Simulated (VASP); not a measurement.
# Which axis? Three views of HBr

HBr, tetragonal, space group I4/mmm (No. 139), a = 5.128 Å and c = 3.348 Å. This is the relaxed structure, by PBEsol in VASP.

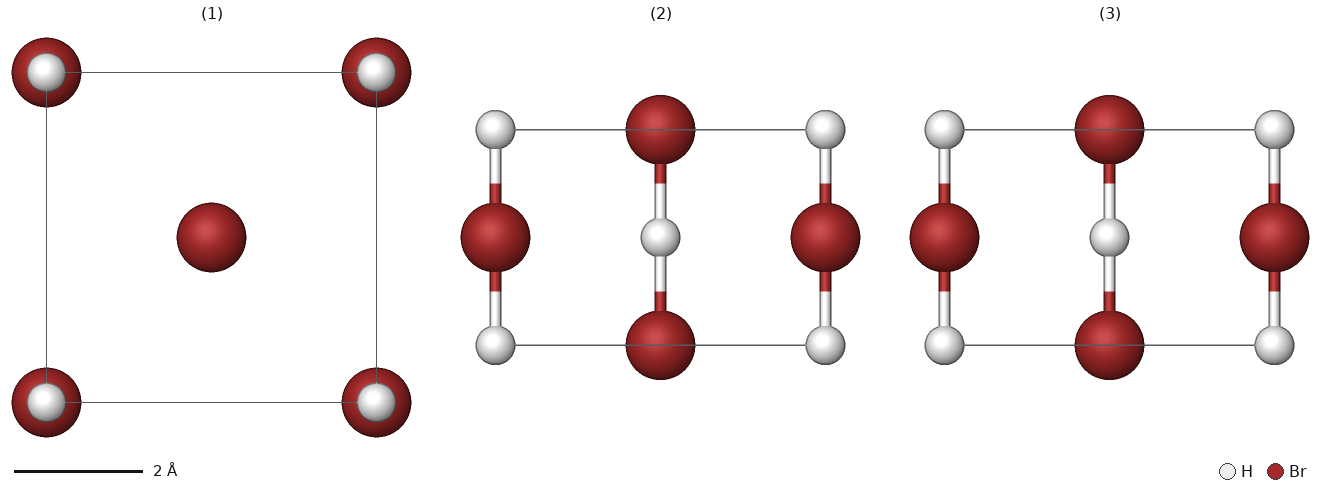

**Which panel looks down c?** Panel (1). Down c the outline of a tetragonal cell is a square, 5.13 Å on a side. The other two show rectangles of 5.13 by 3.35 Å.

Atoms that lie behind one another merge in such a view: the 15 balls drawn show at 9 places down a, 9 places down b and 5 places down c.

The run (VASP, cell relaxation, PBEsol, HBr, 2 atoms, k-mesh 6×6×6, cutoff 350 eV) took 21 s on 4 MPI ranks of AMD EPYC 7R43 (Zen 3), shared host.

Unfinished runs aren't counted, among them the first leg of a relaxation that had to be continued: 3.1 min for HBr.
